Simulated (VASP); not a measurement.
# Al2O3 (Corundum) with LDA: from relaxation to properties, part 2 of 3

Aim: relax Al2O3 (Corundum) with LDA, compute its properties on that cell and hold them against experiment. The start is a cell from a database of measured crystal structures.

VASP 6.6.1, plane waves and PAW; the level of theory is named at each step.

So far, least gap on mesh and path (eV): step 5 (bands along the symmetry lines (LDA)) 6.40. The relaxed cell has a = 4.734, c = 12.903 Å (conventional setting).

## Step 7: Zone-centre phonons (LDA)

Zone-centre modes test whether the atoms sit at a minimum within this cell. IBRION = 8 takes the force constants from linear response, which needs tightly converged orbitals.

Contents of INCAR:

```
SYSTEM = Al2O3
PREC = Accurate
ENCUT = 520
EDIFF = 1E-08
NELM = 100
ISMEAR = 0
SIGMA = 0.05
LREAL = .FALSE.
ALGO = Normal
GGA = CA
NBANDS = 34
LORBIT = 11
LWAVE = .FALSE.
LCHARG = .FALSE.
KPAR = 8
IBRION = 8
LEPSILON = .TRUE.
ISIF = 2
```

Contents of POSCAR:

```
Al2O3
1.0
    2.3670620062      1.3666238864      4.3008486415
   -2.3670620062      1.3666238864      4.3008486415
    0.0000000000     -2.7332477729      4.3008486415
Al O
4 6
Direct
    0.3519681835      0.3519681835      0.3519681835
    0.1480318165      0.1480318165      0.1480318165
    0.6480318165      0.6480318165      0.6480318165
    0.8519681835      0.8519681835      0.8519681835
    0.5557658886      0.9442341114      0.2500000000
    0.2500000000      0.5557658886      0.9442341114
    0.9442341114      0.2500000000      0.5557658886
    0.4442341114      0.0557658886      0.7500000000
    0.7500000000      0.4442341114      0.0557658886
    0.0557658886      0.7500000000      0.4442341114
```

Contents of KPOINTS:

```
Automatic mesh
0
Gamma
6 6 6
0 0 0
```

PAW data sets: Al and O (LDA family, release 64).

Run with:

```
$ mpirun -np 8 vasp_std
```

It took 4.1 min on 8 MPI ranks of Intel Xeon 6975P-C (Granite Rapids), shared host; peak memory 6.5 GiB.

Energies printed during the response cycles are not total energies of the cell.

Numbers from this step:

- bands: 34
- irreducible k-points: 32
- pressure of the cell: 0.09673 GPa
- largest force of the cell: 0.006433 eV/Å
- Fermi energy: 6.33 eV

Electronic dielectric tensor with local fields:

```
3.23 0.00 0.00
0.00 3.23 0.00
0.00 0.00 3.19
```

Ionic part of the static dielectric tensor:

```
5.89 0.00 0.00
0.00 5.89 0.00
0.00 0.00 7.77
```

Born effective charge (e), principal values of the symmetric part by kind of site:

| atom | atoms with these values | low | middle | high | mean |
| --- | --- | --- | --- | --- | --- |
| Al1 | 4 | 2.91 | 2.94 | 2.94 | 2.93 |
| O5 | 6 | -2.20 | -2.06 | -1.61 | -1.96 |

In full for O5:

```
-2.06  0.00  0.00
 0.00 -1.86  0.25
 0.00  0.34 -1.94
```

Lines of the infrared spectrum (strongest = 100):

| position (cm⁻¹) | lines merged | squared mode dipole, relative |
| --- | --- | --- |
| 313 | 1 | 0.0 |
| 374 | 2 | 0.0 |
| 390 | 2 | 4.6 |
| 398 | 1 | 46 |
| 420 | 1 | 0.0 |
| 437 | 2 | 0.0 |
| 441 | 2 | 45 |
| 447 | 2 | 0.0 |
| 527 | 1 | 0.0 |
| 577 | 2 | 0.0 |
| 580 | 2 | 100 |
| 592 | 1 | 34 |
| 603 | 1 | 0.0 |
| 635 | 2 | 13 |
| 646 | 1 | 0.0 |
| 692 | 1 | 0.0 |
| 752 | 1 | 0.0 |
| 755 | 2 | 0.0 |

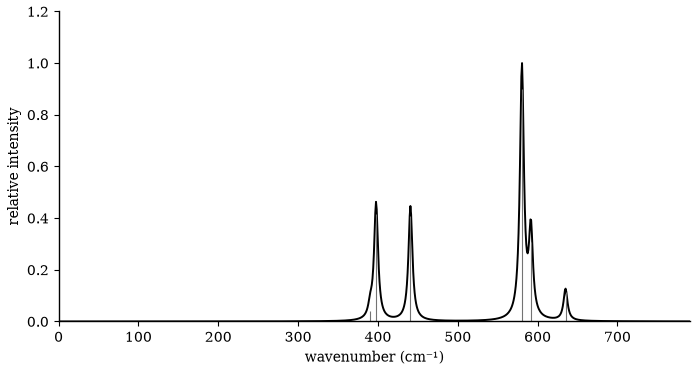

The infrared spectrum, broadened with Lorentzians of width 6 cm⁻¹; bars mark the lines.

Transverse limit, no LO-TO splitting. Modes at Γ, with each element's share of the kinetic energy:

| mode | frequency (cm⁻¹) | symmetry | IR | Al % | O % |
| --- | --- | --- | --- | --- | --- |
| 1 | -0.2 | acoustic | 3.4e-8 | 53 | 47 |
| 2 | -0.2 | acoustic | 3.5e-8 | 53 | 47 |
| 3 | -0.1 | acoustic | 1.3e-7 | 53 | 47 |
| 4 | 313.2 | A2g | 0 | 96 | 4 |
| 5 | 374.4 | Eg | 1.9e-34 | 1 | 99 |
| 6 | 374.4 | Eg | 1.9e-34 | 1 | 99 |
| 7 | 390.4 | Eu | 0.078 | 73 | 27 |
| 8 | 390.4 | Eu | 0.078 | 73 | 27 |
| 9 | 397.6 | A2u | 1.6 | 33 | 67 |
| 10 | 420.5 | A1g | 0 | 96 | 4 |
| 11 | 437.3 | Eg | 7.7e-34 | 65 | 35 |
| 12 | 437.3 | Eg | 1.7e-33 | 65 | 35 |
| 13 | 440.7 | Eu | 0.76 | 39 | 61 |
| 14 | 440.7 | Eu | 0.77 | 39 | 61 |
| 15 | 447.5 | Eg | 1.7e-33 | 50 | 50 |
| 16 | 447.5 | Eg | 7.7e-34 | 50 | 50 |
| 17 | 527.0 | A2g | 0 | 2 | 98 |
| 18 | 577.4 | Eg | 1.9e-34 | 78 | 22 |
| 19 | 577.4 | Eg | 2.4e-33 | 78 | 22 |
| 20 | 580.3 | Eu | 1.7 | 26 | 74 |
| 21 | 580.3 | Eu | 1.7 | 26 | 74 |
| 22 | 591.6 | A2u | 1.1 | 14 | 86 |
| 23 | 602.9 | A1u | 6.6e-13 | 86 | 14 |
| 24 | 634.9 | Eu | 0.21 | 10 | 90 |
| 25 | 634.9 | Eu | 0.21 | 10 | 90 |
| 26 | 646.1 | A1g | 0 | 4 | 96 |
| 27 | 691.6 | A1u | 2.0e-12 | 14 | 86 |
| 28 | 752.2 | A2g | 0 | 2 | 98 |
| 29 | 754.7 | Eg | 0 | 6 | 94 |
| 30 | 754.7 | Eg | 1.2e-35 | 6 | 94 |

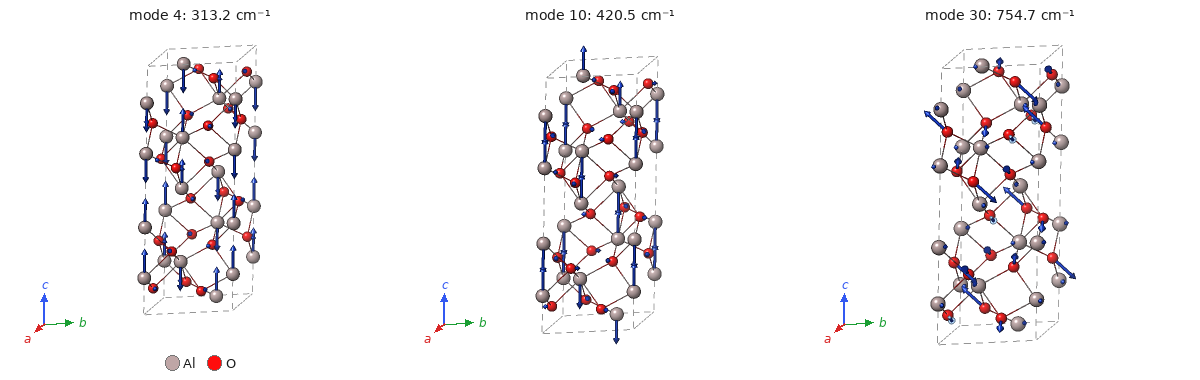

Displacement patterns of modes 4, 10 and 30 at Γ; arrows are exaggerated. Some periodic images of atoms are drawn too.

The Born charges sum to zero; the printed set may have that rule imposed, so this is no test. By the characters of their eigenvectors the optical modes sort into (cm⁻¹) Raman active: Eg 374, A1g 420, Eg 437, Eg 447, Eg 577, A1g 646, Eg 755; infrared active: Eu 390, A2u 398, Eu 441, Eu 580, A2u 592, Eu 635; silent: A2g 313, A2g 527, A1u 603, A1u 692, A2g 752. With a centre of inversion no mode is active in both.

## Step 8: Elastic tensor by finite strains (LDA)

IBRION = 6 with ISIF = 3 strains the cell both ways at fixed fractional positions, and adds the ions' share afterwards from the force constants. Stress converges slowly with the basis, so the cutoff is raised.

Contents of INCAR:

```
SYSTEM = Al2O3
PREC = Accurate
ENCUT = 560
EDIFF = 1E-07
NELM = 100
ISMEAR = 0
SIGMA = 0.05
LREAL = .FALSE.
ALGO = Normal
GGA = CA
NBANDS = 34
LORBIT = 11
LWAVE = .FALSE.
LCHARG = .FALSE.
KPAR = 8
IBRION = 6
NFREE = 2
POTIM = 0.015
ISIF = 3
NSW = 1
```

POSCAR is that of step 7.

KPOINTS is that of step 7.

Run with:

```
$ mpirun -np 8 vasp_std
```

The job ended after 4.9 min (8 MPI ranks; peak memory 4.7 GiB; 39 min of CPU time).

The last energy, forces, stress and levels in OUTCAR belong to the last displaced cell, not to the cell of POSCAR.

This step gave:

- pressure of the cell: -0.07506 GPa
- largest force of the cell: 0.006314 eV/Å
- mechanically stable: yes
- bulk modulus (Voigt): 257.3 GPa
- shear modulus (Voigt): 164.9 GPa
- bulk modulus (Hill): 257.1 GPa
- shear modulus (Hill): 163.5 GPa
- Young's modulus: 404.7 GPa
- Poisson's ratio: 0.2377

Elastic constants with relaxed ions, Voigt order xx yy zz yz xz xy (GPa):

```
493.8 163.9 127.7  18.3   0.0   0.0
163.9 493.8 127.7 -18.3   0.0   0.0
127.7 127.7 489.5   0.0   0.0   0.0
 18.3 -18.3   0.0 153.4   0.0   0.0
  0.0   0.0   0.0   0.0 153.4  18.3
  0.0   0.0   0.0   0.0  18.3 164.9
```

Elastic constants with clamped ions, Voigt order xx yy zz yz xz xy (GPa):

```
534.3 146.5 112.4   6.9   0.0   0.0
146.5 534.3 112.4  -6.9   0.0   0.0
112.4 112.4 512.7   0.0   0.0   0.0
  6.9  -6.9   0.0 168.4   0.0   0.0
  0.0   0.0   0.0   0.0 168.4   6.9
  0.0   0.0   0.0   0.0   6.9 193.9
```

B/G is 1.57, which by Pugh's rule of thumb (1.75) points to a brittle solid. With the density of 4.06 g/cm³ the Hill moduli give sound speeds of 10.82 km/s (longitudinal) and 6.35 km/s (transverse), and from their mean a Debye temperature of 1033 K.

## Step 9: Dielectric tensor and Born charges (LDA)

The response to a static field gives the electronic dielectric tensor and the Born charges. It needs tightly converged orbitals, hence the small EDIFF.

Contents of INCAR:

```
SYSTEM = Al2O3
PREC = Accurate
ENCUT = 520
EDIFF = 1E-08
NELM = 100
ISMEAR = 0
SIGMA = 0.01
LREAL = .FALSE.
ALGO = Normal
GGA = CA
NBANDS = 34
LORBIT = 11
LWAVE = .FALSE.
LCHARG = .FALSE.
KPAR = 8
LEPSILON = .TRUE.
```

POSCAR is that of step 8.

Contents of KPOINTS:

```
Automatic mesh
0
Gamma
7 7 7
0 0 0
```

Run with:

```
$ mpirun -np 8 vasp_std
```

Elapsed: 1.9 min, on 8 MPI ranks; peak memory 5.7 GiB.

This step gave:

```
irreducible k-points : 44
Fermi energy         : 6.111 eV
pressure             : 0.09646 GPa
```

Electronic dielectric tensor with local fields:

```
3.23 0.00 0.00
0.00 3.23 0.00
0.00 0.00 3.19
```

Born effective charge (e), principal values of the symmetric part by kind of site:

| atom | atoms with these values | low | middle | high | mean |
| --- | --- | --- | --- | --- | --- |
| Al1 | 4 | 2.91 | 2.94 | 2.94 | 2.93 |
| O5 | 6 | -2.20 | -2.06 | -1.61 | -1.96 |

In full for Al1:

```
 2.94 -0.03  0.00
 0.03  2.94  0.00
 0.00  0.00  2.91
```

The Born charges sum to zero; the printed set may have that rule imposed, so this is no test. The mean dielectric constant is 3.220 here and 3.220 on the 6×6×6 mesh of an earlier step, a measure of its convergence. Born charges and mode vectors give each infrared mode its dipole; summed over the modes, dipole squared over frequency squared adds 6.51 to the electronic 3.22, for a mean static constant of 9.73. The mean Born charge of O, -1.96 e, lies near its nominal -2, though a dynamic charge doesn't by itself measure how ionic a bond is.

## Step 10: Independent-particle dielectric function (LDA)

LOPTICS sums transitions from filled to empty bands. The mesh is finer than in the run before. NBANDS is raised for it.

Contents of INCAR:

```
SYSTEM = Al2O3
PREC = Accurate
ENCUT = 520
EDIFF = 1E-06
NELM = 100
ISMEAR = 0
SIGMA = 0.05
LREAL = .FALSE.
ALGO = Normal
GGA = CA
NBANDS = 104
LORBIT = 11
LWAVE = .FALSE.
LCHARG = .FALSE.
KPAR = 8
LOPTICS = .TRUE.
NEDOS = 1500
CSHIFT = 0.1
```

POSCAR is that of step 9.

Contents of KPOINTS:

```
Automatic mesh
0
Gamma
9 9 9
0 0 0
```

Run with:

```
$ mpirun -np 8 vasp_std
```

It took 54 s on 8 MPI ranks; peak memory 6.7 GiB; 7.1 min of CPU time.

These are independent-particle spectra without excitons or local fields, and fine structure depends on the mesh and on CSHIFT.

Numbers from this step:

- bands: 104
- irreducible k-points: 85
- Fermi energy: 6.245 eV
- pressure: 0.08154 GPa

The imaginary dielectric function has structure finer than the step of the table below, so its rows give means over 2 eV, whole bins alone (the curve runs from 0 to 25.0 eV). Peaks (eV: height): xx 11.4: 6.06; zz 11.2: 5.03, 15.9: 5.84.

The imaginary dielectric function by photon energy; means over each step:

| photon energy (eV) | xx | zz |
| --- | --- | --- |
| 2 | 0.00652 | 0.00623 |
| 4 | 0.0171 | 0.0164 |
| 6 | 0.148 | 0.154 |
| 8 | 0.945 | 0.889 |
| 10 | 3.10 | 2.89 |
| 12 | 5.31 | 4.41 |
| 14 | 3.94 | 4.45 |
| 16 | 4.05 | 4.74 |
| 18 | 2.93 | 2.74 |
| 20 | 1.46 | 1.35 |
| 22 | 0.808 | 0.810 |

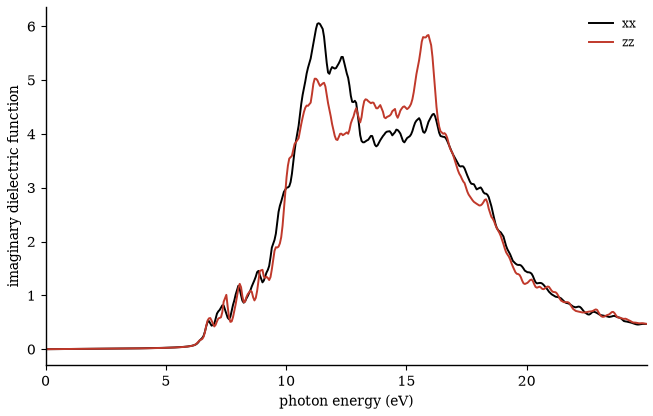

Imaginary dielectric function against photon energy.

Table of real dielectric function by photon energy:

| photon energy (eV) | xx | zz |
| --- | --- | --- |
| 0.0 | 3.33 | 3.28 |
| 2.5 | 3.43 | 3.38 |
| 5.0 | 3.82 | 3.75 |
| 7.5 | 4.56 | 4.41 |
| 10.0 | 5.84 | 6.28 |
| 12.5 | 1.60 | 2.92 |
| 15.0 | 1.12 | 1.53 |
| 17.5 | -0.798 | -1.18 |
| 20.0 | -0.949 | -0.856 |
| 22.5 | -0.394 | -0.303 |

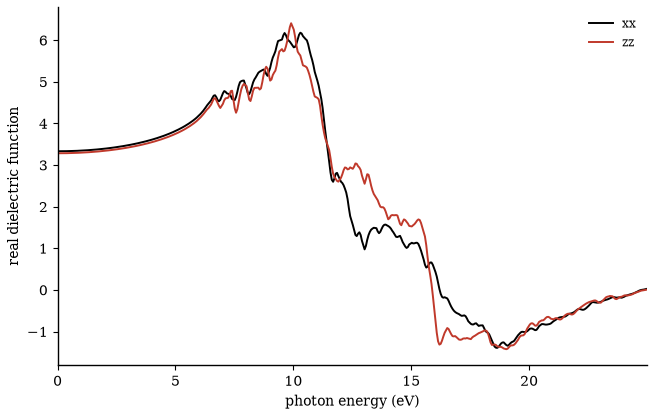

Real dielectric function against photon energy.

Its static limit, 3.32, stands beside 3.22 from the response with local fields; local fields, the finite band count and the meshes make the difference. The mean of ε2 over directions passes 5 % of its top at 6.62 eV, against a least direct gap of 6.40 eV on this mesh, so absorption sets in close to the direct gap.

## Step 11: Core-level energies (LDA)

Core levels shift with the potential at each site, so they tell like atoms on unlike sites apart.

Edit INCAR of step 10 so:

```diff
@@ -10,3 +10,3 @@
 GGA = CA
-NBANDS = 104
+NBANDS = 34
 LORBIT = 11
@@ -15,4 +15,2 @@
 KPAR = 8
-LOPTICS = .TRUE.
-NEDOS = 1500
-CSHIFT = 0.1
+ICORELEVEL = 1
```

POSCAR is that of step 10.

Contents of KPOINTS:

```
Automatic mesh
0
Gamma
6 6 6
0 0 0
```

Run with:

```
$ mpirun -np 8 vasp_std
```

Run time: 7.4 s. Hardware: 8 MPI ranks; peak memory 1.9 GiB; 55 s of CPU time.

These are scalar-relativistic Kohn-Sham levels of the ground state, with no core hole, so they are not binding energies.

This step gave:

```yaml
bands: 34
irreducible_k_points: 32
fermi_energy: 6.330 eV
pressure: 0.05467 GPa
```

Kohn-Sham core levels. Core levels, by row:

| atom | shell | level below the valence-band top (eV) |
| --- | --- | --- |
| Al1 | 1s | 1494 |
| Al1 | 2s | 99.33 |
| Al1 | 2p | 61.62 |
| Al2 | 1s | 1494 |
| Al2 | 2s | 99.33 |
| Al2 | 2p | 61.62 |
| Al3 | 1s | 1494 |
| Al3 | 2s | 99.33 |
| Al3 | 2p | 61.62 |
| Al4 | 1s | 1494 |
| Al4 | 2s | 99.33 |
| Al4 | 2p | 61.62 |
| O5 | 1s | 498.9 |
| O6 | 1s | 498.9 |
| O7 | 1s | 498.9 |
| O8 | 1s | 498.9 |
| O9 | 1s | 498.9 |
| O10 | 1s | 498.9 |

Atoms of one element give levels within 0.1 eV of each other.

## Step 12: Band structure (TB-mBJ)

This step: TB-mBJ; plane waves and PAW (Al, O) (VASP 6.6.1).

The mesh alone shows little of the dispersion and can miss band extrema, so KPOINTS_OPT adds a path through the symmetry points after the self-consistent cycle. TB-mBJ is a local potential fitted to gaps: it costs far less than a hybrid but gives no energy.

Contents of INCAR:

```
SYSTEM = Al2O3
PREC = Accurate
ENCUT = 520
EDIFF = 1E-06
NELM = 150
ISMEAR = 0
SIGMA = 0.05
LREAL = .FALSE.
ALGO = Normal
METAGGA = MBJ
LASPH = .TRUE.
NBANDS = 48
LORBIT = 11
LWAVE = .FALSE.
LCHARG = .FALSE.
KPAR = 8
```

POSCAR is that of step 11.

KPOINTS is that of step 11.

Contents of KPOINTS_OPT:

```
Line mode
12
Line-mode
Reciprocal
  0.00000000   0.00000000   0.00000000 GAMMA
  0.50000000   0.00000000   0.00000000 L

  0.50000000   0.00000000   0.00000000 L
  0.50000000   0.23397959  -0.23397959 B1

  0.76602041   0.50000000   0.23397959 B
  0.50000000   0.50000000   0.50000000 Z

  0.50000000   0.50000000   0.50000000 Z
  0.00000000   0.00000000   0.00000000 GAMMA

  0.00000000   0.00000000   0.00000000 GAMMA
  0.36698979   0.00000000  -0.36698979 X

  0.63301021   0.36698979   0.00000000 Q
  0.50000000   0.50000000   0.00000000 F

  0.50000000   0.50000000   0.00000000 F
  0.63301021   0.63301021   0.23397959 P1

  0.63301021   0.63301021   0.23397959 P1
  0.50000000   0.50000000   0.50000000 Z

  0.50000000   0.00000000   0.00000000 L
  0.76602041   0.36698979   0.36698979 P
```

Run with:

```
$ mpirun -np 8 vasp_std
```

Wall time 70 s (8 MPI ranks); peak memory 3.3 GiB.

This functional is a potential without an energy, so its energies, forces and stress mean nothing and are not read. The PAW data sets were made with LDA, a small mismatch for this functional.

This step gave:

- SCF cycles: 50
- bands: 48
- Fermi energy: 7.093 eV
- least gap on mesh and path: 8.171 eV
- least direct gap on mesh and path: 8.171 eV

The electronic bands at the labelled points (eV, zero at the valence-band top; v1 is the highest filled band, c1 the lowest empty one):

| point | v4 | v3 | v2 | v1 | c1 | c2 | c3 | c4 |
| --- | --- | --- | --- | --- | --- | --- | --- | --- |
| Γ | -0.46 | -0.07 | -0.07 | 0.00 | 8.17 | 11.25 | 12.88 | 13.68 |
| L | -0.83 | -0.83 | -0.24 | -0.24 | 11.52 | 11.52 | 11.79 | 11.79 |
| B1 | -0.78 | -0.78 | -0.46 | -0.46 | 11.83 | 11.83 | 12.29 | 12.29 |
| jump to B | -0.78 | -0.78 | -0.46 | -0.46 | 11.83 | 11.83 | 12.29 | 12.29 |
| Z | -0.37 | -0.37 | -0.37 | -0.37 | 10.72 | 10.72 | 13.44 | 13.44 |
| Γ | -0.46 | -0.07 | -0.07 | 0.00 | 8.17 | 11.25 | 12.88 | 13.68 |
| X | -0.83 | -0.77 | -0.51 | -0.25 | 11.58 | 11.69 | 11.92 | 12.53 |
| jump to Q | -0.83 | -0.77 | -0.51 | -0.25 | 11.58 | 11.69 | 11.92 | 12.53 |
| F | -0.94 | -0.83 | -0.69 | -0.23 | 11.76 | 12.02 | 12.07 | 12.54 |
| P1 | -0.95 | -0.78 | -0.67 | -0.42 | 11.87 | 12.19 | 12.37 | 12.46 |
| Z | -0.37 | -0.37 | -0.37 | -0.37 | 10.72 | 10.72 | 13.44 | 13.44 |
| jump to L | -0.83 | -0.83 | -0.24 | -0.24 | 11.52 | 11.52 | 11.79 | 11.79 |
| P | -0.95 | -0.78 | -0.67 | -0.42 | 11.87 | 12.19 | 12.37 | 12.46 |

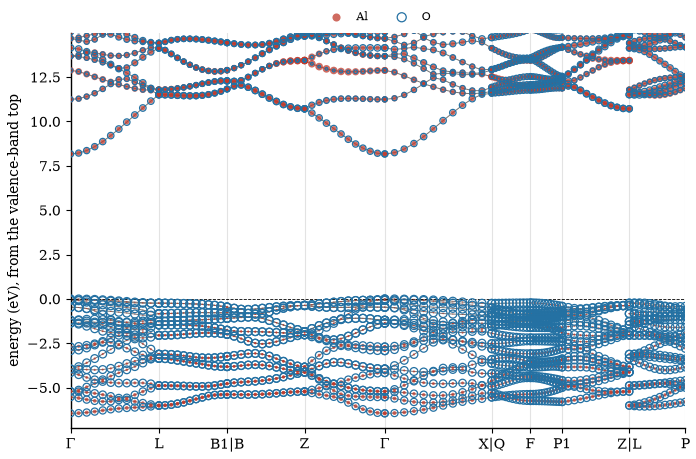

Electronic bands along the path; dots are coloured as in the legend, and their area grows with the weight.

The gap moves by +1.77 eV against LDA.

[end of part 2 of 3]

[Lines on the potential files, build, host, timing and source positions are cut from VASP's logs without a mark.]

[Logs are printed without paths, hosts, clocks, repeated set-up lines and the standing remarks that a program may print on its own settings, such as how far it seeks lower states.]

[Hosts, paths, dates, database ids (printed as entryN), source tags and the programs' standing remarks are cut or masked in the printed files.]

[A measured line is paired with the nearest computed mode of its activity, which favours agreement.]
